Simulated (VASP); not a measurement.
## AlInN$_{2}$: potential calculation (part 2 of 2)

The same run, continued: AlInN$_{2}$ (interface cell, 16 atoms in the cell); Kohn-Sham DFT of a periodic cell, LDA, VASP PAW LDA potentials, recommended, no spin polarisation (VASP 6.6.1); cutoff 220 eV, 3×2×1 k-mesh, Gaussian smearing of 0.05 eV. 

Geometry of the input (Å; fractional positions):
```
3.3323  0.0000  0.0000
0.0000  5.3983  0.0000
0.0000  0.0000  11.6064
Al 0.0000  0.0000  0.1432
Al 0.5000  0.0000  0.3580
Al 0.5000  0.5000  0.0716
Al 0.0000  0.5000  0.2864
N  0.0000  0.6220  0.1432
N  0.5000  0.6220  0.3580
N  0.5000  0.1220  0.0716
N  0.0000  0.1220  0.2864
N  0.0000  0.6220  0.6198
N  0.5000  0.6220  0.9049
N  0.5000  0.1220  0.5247
N  0.0000  0.1220  0.8099
In 0.0000  0.0000  0.6198
In 0.5000  0.0000  0.9049
In 0.5000  0.5000  0.5247
In 0.0000  0.5000  0.8099
```

## Parts of OUTCAR, continued
```
 k-point     1 :       0.0000    0.0000    0.0000
  band No.  band energies     occupation
      1      -9.3829      2.00000
      2      -8.7011      2.00000
      3      -8.5801      2.00000
      4      -8.5094      2.00000
      5      -8.4995      2.00000
      6      -8.4440      2.00000
      7      -7.8924      2.00000
      8      -7.8191      2.00000
      9      -6.6786      2.00000
     10      -6.6446      2.00000
     11      -6.5532      2.00000
     12      -6.5299      2.00000
     13      -6.4222      2.00000
     14      -6.4121      2.00000
     15      -6.3733      2.00000
     16      -6.3591      2.00000
     17      -6.3449      2.00000
     18      -6.3354      2.00000
     19      -6.2768      2.00000
     20      -6.2668      2.00000
     21      -6.2304      2.00000
     22      -6.1745      2.00000
     23      -6.0812      2.00000
     24      -6.0666      2.00000
     25      -5.6287      2.00000
     26      -5.3368      2.00000
     27      -4.3933      2.00000
     28      -4.2822      2.00000
     29      -0.1405      2.00000
     30       0.5306      2.00000
     31       1.0150      2.00000
     32       1.0449      2.00000
     33       1.7760      2.00000
     34       2.4882      2.00000
     35       2.6963      2.00000
     36       2.9598      2.00000
     37       3.2902      2.00000
     38       3.4460      2.00000
     39       3.4767      2.00000
     40       4.2296      2.00000
     41       4.3678      2.00000
     42       4.5605      2.00000
     43       4.9170      2.00000
     44       5.0981      2.00000
     45       5.3494      2.00000
     46       5.3780      2.00000
     47       5.7735      2.00000
     48       5.8119      2.00000
     49       6.2836      2.00000
     50       6.6335      2.00000
     51       6.8463      2.00000
     52       7.0479      1.85616
     53       7.1512      0.14384
     54       9.6761      0.00000
     55       9.8405      0.00000
     56       9.8883      0.00000
     57      10.6652      0.00000
     58      10.9343      0.00000
     59      11.8837      0.00000
     60      12.0216      0.00000
     61      12.2792      0.00000
     62      13.0345      0.00000
     63      13.2290      0.00000
     64      13.5191      0.00000

 k-point     2 :       0.3333    0.0000    0.0000
  band No.  band energies     occupation
      1      -8.7583      2.00000
      2      -8.6237      2.00000
      3      -8.5351      2.00000
      4      -8.4888      2.00000
      5      -8.4874      2.00000
      6      -8.2136      2.00000
      7      -7.8822      2.00000
      8      -7.6080      2.00000
      9      -6.5934      2.00000
     10      -6.4799      2.00000
     11      -6.4713      2.00000
     12      -6.4578      2.00000
     13      -6.4087      2.00000
     14      -6.4024      2.00000
     15      -6.3632      2.00000
     16      -6.3280      2.00000
     17      -6.2630      2.00000
     18      -6.2561      2.00000
     19      -6.2059      2.00000
     20      -6.1995      2.00000
     21      -6.1616      2.00000
     22      -6.0927      2.00000
     23      -5.8680      2.00000
     24      -5.8607      2.00000
     25      -5.2925      2.00000
     26      -4.7991      2.00000
     27      -4.1399      2.00000
     28      -3.9622      2.00000
     29       0.7745      2.00000
     30       0.8591      2.00000
     31       1.1885      2.00000
     32       1.5553      2.00000
     33       1.6971      2.00000
     34       1.7993      2.00000
     35       1.9553      2.00000
     36       1.9910      2.00000
     37       2.2540      2.00000
     38       2.4887      2.00000
     39       2.8639      2.00000
     40       3.0946      2.00000
     41       3.6124      2.00000
     42       3.7296      2.00000
     43       3.8078      2.00000
     44       3.9131      2.00000
     45       3.9277      2.00000
     46       4.3516      2.00000
     47       4.6931      2.00000
     48       5.1273      2.00000
     49       5.3336      2.00000
     50       5.5061      2.00000
     51       5.7690      2.00000
     52       5.8451      2.00000
     53       9.9215      0.00000
     54      10.5682      0.00000
     55      10.9128      0.00000
     56      11.1409      0.00000
     57      11.1789      0.00000
     58      11.7434      0.00000
     59      11.9751      0.00000
     60      12.1438      0.00000
     61      12.8111      0.00000
     62      13.1215      0.00000
     63      13.4891      0.00000
     64      13.5478      0.00000

 k-point     3 :       0.0000    0.5000    0.0000
  band No.  band energies     occupation
      1      -8.8450      2.00000
      2      -8.8450      2.00000
      3      -8.5047      2.00000
      4      -8.5047      2.00000
      5      -8.4154      2.00000
      6      -8.4153      2.00000
      7      -8.0180      2.00000
      8      -8.0180      2.00000
      9      -6.5775      2.00000
     10      -6.5775      2.00000
     11      -6.5014      2.00000
     12      -6.5014      2.00000
     13      -6.4753      2.00000
     14      -6.4753      2.00000
     15      -6.4310      2.00000
     16      -6.4310      2.00000
     17      -6.2194      2.00000
     18      -6.2194      2.00000
     19      -6.1701      2.00000
     20      -6.1701      2.00000
     21      -6.1555      2.00000
     22      -6.1555      2.00000
     23      -6.0422      2.00000
     24      -6.0422      2.00000
     25      -5.7309      2.00000
     26      -5.7309      2.00000
     27      -5.1284      2.00000
     28      -5.1284      2.00000
     29       0.5995      2.00000
     30       0.5995      2.00000
     31       1.8484      2.00000
     32       1.8485      2.00000
     33       2.0643      2.00000
     34       2.0643      2.00000
     35       2.6700      2.00000
     36       2.6700      2.00000
     37       3.8494      2.00000
     38       3.8494      2.00000
     39       4.1106      2.00000
     40       4.1106      2.00000
     41       4.6502      2.00000
     42       4.6502      2.00000
     43       4.7493      2.00000
     44       4.7493      2.00000
     45       5.2896      2.00000
     46       5.2896      2.00000
     47       5.8100      2.00000
     48       5.8100      2.00000
     49       5.9289      2.00000
     50       5.9289      2.00000
     51       6.4813      2.00000
     52       6.4813      2.00000
     53       9.5914      0.00000
     54       9.5914      0.00000
     55      10.1288      0.00000
     56      10.1288      0.00000
     57      10.7814      0.00000
     58      10.7815      0.00000
     59      11.0113      0.00000
     60      11.0113      0.00000
     61      13.1052      0.00000
     62      13.1052      0.00000
     63      13.6036      0.00000
     64      13.6038      0.00000

 k-point     4 :       0.3333    0.5000    0.0000
  band No.  band energies     occupation
      1      -8.5516      2.00000
      2      -8.5516      2.00000
      3      -8.4234      2.00000
      4      -8.4234      2.00000
      5      -8.3042      2.00000
      6      -8.3042      2.00000
      7      -7.8645      2.00000
      8      -7.8644      2.00000
      9      -6.5340      2.00000
     10      -6.5340      2.00000
     11      -6.5149      2.00000
     12      -6.5149      2.00000
     13      -6.3902      2.00000
     14      -6.3902      2.00000
     15      -6.3287      2.00000
     16      -6.3287      2.00000
     17      -6.2957      2.00000
     18      -6.2957      2.00000
     19      -6.2249      2.00000
     20      -6.2249      2.00000
     21      -6.1770      2.00000
     22      -6.1770      2.00000
     23      -5.7830      2.00000
     24      -5.7830      2.00000
     25      -4.9895      2.00000
     26      -4.9895      2.00000
     27      -4.5542      2.00000
     28      -4.5542      2.00000
     29       0.7243      2.00000
     30       0.7243      2.00000
     31       0.9134      2.00000
     32       0.9134      2.00000
     33       1.3491      2.00000
     34       1.3491      2.00000
     35       2.0233      2.00000
     36       2.0233      2.00000
     37       2.6428      2.00000
     38       2.6428      2.00000
     39       3.7443      2.00000
     40       3.7443      2.00000
     41       4.2113      2.00000
     42       4.2113      2.00000
     43       4.4902      2.00000
     44       4.4902      2.00000
     45       4.6511      2.00000
     46       4.6511      2.00000
     47       4.8923      2.00000
     48       4.8923      2.00000
     49       5.3616      2.00000
     50       5.3616      2.00000
     51       5.6671      2.00000
     52       5.6671      2.00000
     53      10.3201      0.00000
     54      10.3201      0.00000
     55      10.5709      0.00000
     56      10.5709      0.00000
     57      11.2900      0.00000
     58      11.2900      0.00000
     59      12.1560      0.00000
     60      12.1560      0.00000
     61      12.4235      0.00000
     62      12.4235      0.00000
     63      13.2241      0.00000
     64      13.2242      0.00000

------------------------ aborting loop because EDIFF is reached ----------------------------------------

  FORCE on cell =-STRESS in cart. coord.  units (eV):
  Direction    XX          YY          ZZ          XY          YZ          ZX
  --------------------------------------------------------------------------------------
  -------------------------------------------------------------------------------------
  Total      -78.0421728    -75.6963200    -73.1245630      0.0000000      0.0000000      0.0000000
  in kB     -598.8766224   -580.8751192   -561.1400829      0.0000000      0.0000000      0.0000000
  external PRESSURE =    -580.2972748 kB  Pullay stress =       0.0000000 kB

 VOLUME and BASIS-vectors are now :
 -----------------------------------------------------------------------------
  energy-cutoff  :      220.00
  volume of cell :      208.79
      direct lattice vectors                 reciprocal lattice vectors
     3.332299987  0.000000000  0.000000000     0.300093030  0.000000000  0.000000000
     0.000000000  5.398325980  0.000000000     0.000000000  0.185242611  0.000000000
     0.000000000  0.000000000 11.606449253     0.000000000  0.000000000  0.086158995

 POSITION                                       TOTAL-FORCE (eV/Angst)
 -----------------------------------------------------------------------------------
      0.00000      0.00000      1.66215         0.000000     -0.566397     -2.045319
      1.66615      0.00000      4.15537         0.000000     -0.101041      1.511991
      1.66615      2.69916      0.83107         0.000000     -0.101041     -1.511991
      0.00000      2.69916      3.32429         0.000000     -0.566397      2.045319
      0.00000      3.35776      1.66215         0.000000      0.781059     -2.095892
      1.66615      3.35776      4.15537         0.000000      1.002186     -2.321206
      1.66615      0.65860      0.83107         0.000000      1.002186      2.321206
      0.00000      0.65860      3.32429         0.000000      0.781059      2.095892
      0.00000      3.35776      7.19311         0.000000     -1.107369      1.328163
      1.66615      3.35776     10.50311         0.000000     -1.623642      1.863743
      1.66615      0.65860      6.08977         0.000000     -1.623642     -1.863743
      0.00000      0.65860      9.39978         0.000000     -1.107369     -1.328163
      0.00000      0.00000      7.19311         0.000000      0.985015      1.184813
      1.66615      0.00000     10.50311         0.000000      0.630189     -1.541783
      1.66615      2.69916      6.08977         0.000000      0.630189      1.541783
      0.00000      2.69916      9.39978         0.000000      0.985015     -1.184813
 -----------------------------------------------------------------------------------
    total drift:                                0.000000     -0.002300      0.000805

  FREE ENERGIE OF THE ION-ELECTRON SYSTEM (eV)
  ---------------------------------------------------
  free  energy   TOTEN  =      -110.3440790410 eV

  energy  without entropy=     -110.3408478654  energy(sigma->0) =     -110.34246345
```

## CONTCAR
```
AlInN2
   1.00000000000000
     3.3322999874999999    0.0000000000000000    0.0000000000000000
     0.0000000000000000    5.3983259798000001    0.0000000000000000
     0.0000000000000000    0.0000000000000000   11.6064492531999992
  Al              N               In
     4     8     4
Direct
     0.0000000000000000    0.0000000000000000    0.1432088544000010
     0.5000000000000000    0.0000000000000000    0.3580221360999971
     0.5000000000000000    0.5000000000000000    0.0716044272000005
     0.0000000000000000    0.5000000000000000    0.2864177088000019
     0.0000000000000000    0.6219999999999999    0.1432088544000010
     0.5000000000000000    0.6219999999999999    0.3580221360999971
     0.5000000000000000    0.1219999999999999    0.0716044272000005
     0.0000000000000000    0.1219999999999999    0.2864177088000019
     0.0000000000000000    0.6219999999999999    0.6197510422000008
     0.5000000000000000    0.6219999999999999    0.9049377604999975
     0.5000000000000000    0.1219999999999999    0.5246888026999983
     0.0000000000000000    0.1219999999999999    0.8098755210999968
     0.0000000000000000    0.0000000000000000    0.6197510422000008
     0.5000000000000000    0.0000000000000000    0.9049377604999975
     0.5000000000000000    0.5000000000000000    0.5246888026999983
     0.0000000000000000    0.5000000000000000    0.8098755210999968

  0.00000000E+00  0.00000000E+00  0.00000000E+00
  0.00000000E+00  0.00000000E+00  0.00000000E+00
  0.00000000E+00  0.00000000E+00  0.00000000E+00
  0.00000000E+00  0.00000000E+00  0.00000000E+00
  0.00000000E+00  0.00000000E+00  0.00000000E+00
  0.00000000E+00  0.00000000E+00  0.00000000E+00
  0.00000000E+00  0.00000000E+00  0.00000000E+00
  0.00000000E+00  0.00000000E+00  0.00000000E+00
  0.00000000E+00  0.00000000E+00  0.00000000E+00
  0.00000000E+00  0.00000000E+00  0.00000000E+00
  0.00000000E+00  0.00000000E+00  0.00000000E+00
  0.00000000E+00  0.00000000E+00  0.00000000E+00
  0.00000000E+00  0.00000000E+00  0.00000000E+00
  0.00000000E+00  0.00000000E+00  0.00000000E+00
  0.00000000E+00  0.00000000E+00  0.00000000E+00
  0.00000000E+00  0.00000000E+00  0.00000000E+00
```

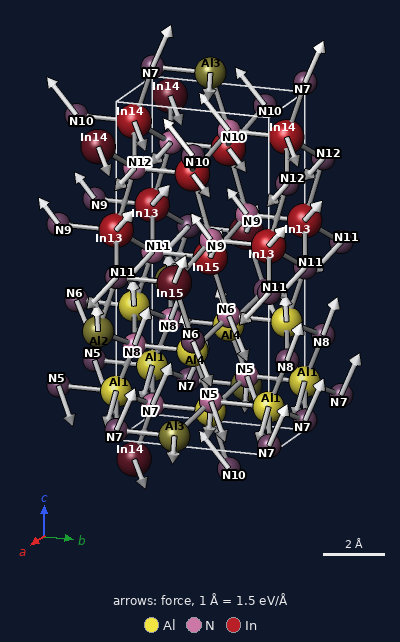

Figure 1. Forces on the atoms as white arrows (ball-and-stick view of the cell of the calculation, seen slightly off an axis; neighbours outside the cell are drawn fainter; atoms are numbered from 1 in the order of the input). The largest act on N6, N7 (2.53 eV/Å); N10, N11 (2.47 eV/Å); N5, N8 (2.24 eV/Å); Al1, Al4 (2.12 eV/Å), among others. 

## Summary

```csv
quantity,value
outcome,converged
electrons treated,104
free energy,−110.3441 eV
gap on the k-point mesh,0.10 eV
largest force (length of the vector),2.528 eV/Å
wall time,6.7 s (CPU time 21 s)
peak memory,0.11 GiB
```

## Remarks

The mesh needn't hold the band edges, so the true gap of this method can differ. The k-point mesh may be coarse for a cell of this size, so the results may not be converged.

Hardware: 8 MPI ranks of Intel Xeon Platinum 8488C (Sapphire Rapids). The host was shared with other jobs.

A second look at the settings:

There is a fault in the input of the VASP run above. ENCUT = 220 eV lies below the default cutoff (ENMAX) of the N potential. An incomplete basis shows most in the stress, where it acts as a false pressure (Pulay stress), and so also in a relaxed cell. The usual choice for stresses is about 1.3 times the largest ENMAX.

So the calculation was run again with this line in the INCAR, all else as before:

```
ENCUT = 520
```

|  | first run | second run |
| --- | --- | --- |
| pressure (GPa) | -58.03 | -3.52 |
| gap on the k mesh (eV) | 0.10 | 0.62 |
| largest force on an atom (eV/Å) | 2.528 | 2.393 |

With the change the pressure rises by 54.51 GPa and the gap rises by 0.52 eV. As far as this setting goes, the second run's values are the better ones. The other settings and the input cell are as before, and weren't tested.

Both runs used VASP 6.6.1, the later one in a build with local bug fixes that don't change this comparison. The second took 46 s on one core of an Intel Xeon 6975P-C, on a shared host.

The run was launched with:

```sh
cat potpaw_LDA.64/Al/POTCAR potpaw_LDA.64/N/POTCAR potpaw_LDA.64/In_d/POTCAR > POTCAR
mpirun -np 8 vasp_std > vasp.out
```
